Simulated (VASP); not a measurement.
SiC: geometry relaxation (part 3 of 3)

SiC (4 atoms in the cell); Kohn-Sham DFT of a periodic cell, PBE, VASP PAW PBE potentials, recommended, no spin polarisation (VASP 6.6.1); cutoff 350 eV, 12×12×6 k-mesh, Gaussian smearing of 0.02 eV. The structure derives from an entry of the Crystallography Open Database.

Geometry of the input (Å; fractional positions):
```
3.0760  0.0000  0.0000
-1.5380  2.6639  0.0000
0.0000  0.0000  5.0480
Si 0.3333  0.6667  0.0000
Si 0.6667  0.3333  0.5000
C  0.3333  0.6667  0.3850
C  0.6667  0.3333  0.8850
```

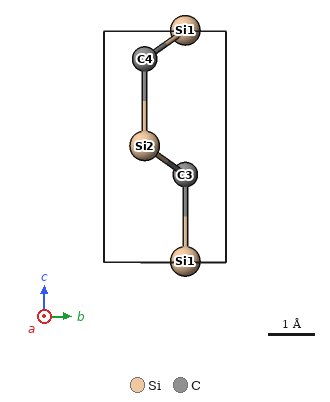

**Figure 1.** The geometry at step 5, counting from 0 (ball-and-stick view of the cell of the calculation, along the a axis; atoms are numbered from 1 in the order of the input).

## Trajectory as extended XYZ, continued
```
4
Lattice="3.0749 0.0000 -0.0000 -1.5374 2.6629 0.0000 0.0000 0.0000 5.0448" Properties=species:S:1:pos:R:3:forces:R:3 step=4 energy=-30.11623
Si    0.0000    1.7753    0.0231    0.0000   0.0000  -0.0021
Si    1.5374    0.8876    2.5456    0.0000   0.0000  -0.0021
C     0.0000    1.7753    1.9191    0.0000   0.0000   0.0021
C     1.5374    0.8876    4.4415    0.0000   0.0000   0.0021
4
Lattice="3.0763 0.0000 -0.0000 -1.5381 2.6641 0.0000 0.0000 -0.0000 5.0494" Properties=species:S:1:pos:R:3:forces:R:3 step=5 energy=-30.11623
Si    0.0000    1.7761    0.0231    0.0000   0.0000   0.0029
Si    1.5381    0.8880    2.5478    0.0000   0.0000   0.0029
C     0.0000    1.7761    1.9209    0.0000   0.0000  -0.0029
C     1.5381    0.8880    4.4455    0.0000   0.0000  -0.0029
4
Lattice="3.0756 0.0000 -0.0000 -1.5378 2.6635 0.0000 0.0000 -0.0000 5.0471" Properties=species:S:1:pos:R:3:forces:R:3 step=6 energy=-30.11626
Si    0.0000    1.7757    0.0231    0.0000   0.0000   0.0005
Si    1.5378    0.8878    2.5467    0.0000   0.0000   0.0005
C     0.0000    1.7757    1.9200    0.0000   0.0000  -0.0005
C     1.5378    0.8878    4.4435    0.0000   0.0000  -0.0005
```

The PBE cell relaxation behind this (4 atoms in its input) took 71 s of wall time on one MPI rank of AMD EPYC 7R13 (Zen 3). The command was `mpirun -np 1 vasp_std > vasp.out`. The host was shared with other jobs.

Checking the settings:

A setting needs another look in the VASP run above. ENCUT = 350 eV lies below the default cutoff (ENMAX) of the C potential. An incomplete basis shows most in the stress, where it acts as a false pressure (Pulay stress), and so also in a relaxed cell. The usual choice for stresses is about 1.3 times the largest ENMAX.

The run was repeated with this line in the INCAR, all else as before:

```
ENCUT = 520
```

|  | first run | second run |
| --- | --- | --- |
| relaxed volume per atom (Å³) | 10.34 | 10.50 |
| relaxed length of the first cell vector (Å) | 3.076 | 3.092 |
| relaxed length of the third cell vector (Å) | 5.047 | 5.074 |

With the change the relaxed volume per atom grows by 0.16 Å³ (1.5 %). As far as this setting goes, the second run's values are the better ones. The other settings and the input cell are as before, and weren't tested.

Both runs used VASP 6.6.1, the later one in a build with local bug fixes that don't change this comparison. The second took 62 s on one core of an Intel Xeon 6975P-C, on a shared host.
